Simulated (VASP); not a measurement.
**Ga4AsP3: geometry relaxation (part 9 of 9)**

The same run, continued: Ga4AsP3 (Cm, 8 atoms in the cell); Kohn-Sham DFT of a periodic cell, PBEsol, VASP PAW PBE potentials, recommended, no spin polarisation (VASP 6.6.1); cutoff 200 eV, 7×7×4 k-mesh, Gaussian smearing of 0.02 eV. 

Geometry of the input (Å; fractional positions):
```
-2.7631  2.7631  0.0000
-2.7631  -5.5263  2.7631
2.7631  2.7631  5.5263
Ga 0.0000  0.0000  0.0000
Ga 0.7500  0.5000  0.2500
Ga 0.5000  0.0000  0.5000
Ga 0.2500  0.5000  0.7500
As 0.5625  0.1250  0.1875
P  0.3125  0.6250  0.4375
P  0.0625  0.1250  0.6875
P  0.8125  0.6250  0.9375
```

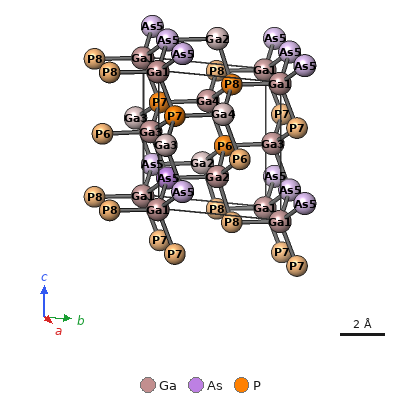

The geometry at step 43, counting from 0 (ball-and-stick view of the cell of the calculation, seen slightly off an axis; neighbours outside the cell are drawn fainter; atoms are numbered from 1 in the order of the input).

Trajectory as extended XYZ, continued
```
8
Lattice="-2.6240 2.6240 0.0000 -2.6233 -5.2474 2.6235 2.6228 2.6228 5.2448" Properties=species:S:1:pos:R:3:forces:R:3 step=39 energy=-39.59507
Ga   -2.6250   -0.0009    7.8043    0.0011   0.0011   0.0007
Ga   -2.6669   -0.0429    2.6620    0.0000   0.0000   0.0006
Ga   -2.5928   -2.5928    5.2784   -0.0015  -0.0015  -0.0053
Ga    0.0122    0.0122    5.2378   -0.0008  -0.0008   0.0022
As   -1.3159    1.3081    1.3220   -0.0015  -0.0015   0.0023
P    -1.3070   -1.3070    3.9531    0.0009   0.0009   0.0022
P     1.3081    1.3081    3.9285    0.0025   0.0025  -0.0006
P    -1.3114    1.3126    6.5324   -0.0007  -0.0007  -0.0020
8
Lattice="-2.6240 2.6240 0.0000 -2.6233 -5.2473 2.6235 2.6228 2.6228 5.2447" Properties=species:S:1:pos:R:3:forces:R:3 step=41 energy=-39.59507
Ga   -2.6249   -0.0009    7.8042    0.0016   0.0016   0.0015
Ga   -2.6669   -0.0429    2.6620    0.0003   0.0003   0.0009
Ga   -2.5927   -2.5927    5.2784   -0.0017  -0.0017  -0.0059
Ga    0.0122    0.0122    5.2377   -0.0010  -0.0010   0.0024
As   -1.3159    1.3081    1.3220   -0.0017  -0.0017   0.0023
P    -1.3070   -1.3070    3.9530    0.0008   0.0008   0.0023
P     1.3081    1.3081    3.9285    0.0026   0.0026  -0.0008
P    -1.3114    1.3126    6.5323   -0.0009  -0.0009  -0.0027
8
Lattice="-2.6239 2.6239 0.0000 -2.6233 -5.2472 2.6234 2.6228 2.6228 5.2447" Properties=species:S:1:pos:R:3:forces:R:3 step=43 energy=-39.59508
Ga   -2.6248   -0.0009    7.8041    0.0001   0.0001  -0.0002
Ga   -2.6668   -0.0429    2.6620   -0.0022  -0.0022  -0.0011
Ga   -2.5927   -2.5927    5.2781   -0.0003  -0.0003  -0.0011
Ga    0.0122    0.0122    5.2377    0.0013   0.0013  -0.0018
As   -1.3159    1.3080    1.3220   -0.0012  -0.0012   0.0015
P    -1.3069   -1.3069    3.9530    0.0007   0.0007   0.0013
P     1.3082    1.3082    3.9284    0.0012   0.0012   0.0004
P    -1.3113    1.3126    6.5321    0.0004   0.0004   0.0010
8
Lattice="-2.6239 2.6239 0.0000 -2.6233 -5.2472 2.6234 2.6228 2.6228 5.2447" Properties=species:S:1:pos:R:3:forces:R:3 step=45 energy=-39.59508
Ga   -2.6248   -0.0009    7.8041    0.0010   0.0010   0.0006
Ga   -2.6668   -0.0429    2.6620   -0.0007  -0.0007  -0.0001
Ga   -2.5927   -2.5927    5.2782   -0.0013  -0.0013  -0.0043
Ga    0.0122    0.0122    5.2377    0.0000   0.0000   0.0000
As   -1.3159    1.3080    1.3220   -0.0014  -0.0014   0.0017
P    -1.3069   -1.3069    3.9530    0.0008   0.0008   0.0017
P     1.3082    1.3082    3.9284    0.0015   0.0015   0.0003
P    -1.3113    1.3126    6.5322    0.0001   0.0001   0.0001
```

Results in brief

```json
{"quantity": "outcome", "value": "converged"}
{"quantity": "space group (tolerance 0.01 Å)", "value": "Cm (8)"}
{"quantity": "electrons treated", "value": "72"}
{"quantity": "free energy", "value": "−39.5951 eV"}
{"quantity": "Fermi energy", "value": "6.047 eV"}
{"quantity": "gap on the k-point mesh", "value": "1.12 eV"}
{"quantity": "pressure", "value": "−0.01 GPa"}
{"quantity": "final volume", "value": "144.42 Å³"}
{"quantity": "largest force (length of the vector) at the end", "value": "0.005 eV/Å"}
{"quantity": "final cell", "value": "a = 3.711 Å, b = 6.426 Å, c = 6.424 Å, α = 99.60°, β = 90.00°, γ = 106.78°"}
{"quantity": "hardware", "value": "2 threads of Intel Xeon (Sapphire Rapids), 64 GiB of memory available, shared host"}
{"quantity": "wall time", "value": "28 min (CPU time 55 min)"}
{"quantity": "peak memory", "value": "0.22 GiB"}
```

Remarks

The volume changed by more than 5 % on the plane waves of the start, so the result carries a basis error; a second relaxation from the end is advised.

Checking the settings:

There is a fault in the input of the VASP run above. ENCUT = 200 eV lies below the default cutoff (ENMAX) of the Ga_d potential. An incomplete basis shows most in the stress, where it acts as a false pressure (Pulay stress), and so also in a relaxed cell. The usual choice for stresses is about 1.3 times the largest ENMAX.

The run was repeated with this line in the INCAR, all else as before:

```
ENCUT = 380
```

|  | first run | second run |
| --- | --- | --- |
| relaxed volume per atom (Å³) | 18.05 | 20.66 |
| relaxed length of the first cell vector (Å) | 3.711 | 3.881 |
| relaxed length of the second cell vector (Å) | 6.426 | 6.721 |
| relaxed length of the third cell vector (Å) | 6.424 | 6.720 |
| gap on the k mesh (eV) | 1.12 | 1.33 |

With the change the relaxed volume per atom grows by 2.61 Å³ (14 %) and the gap rises by 0.21 eV. As far as this setting goes, the second run's values are the better ones. The other settings and the input cell are as before, and weren't tested.

Both runs used VASP 6.6.1, the later one in a build with local bug fixes that don't change this comparison. The second took 84 min on one core of an Intel Xeon Platinum 8375C, on a shared host.

The run was launched with:

```sh
cat potpaw_PBE.64/Ga_d/POTCAR potpaw_PBE.64/As/POTCAR potpaw_PBE.64/P/POTCAR > POTCAR
mpirun -np 2 vasp_std > vasp.out
```
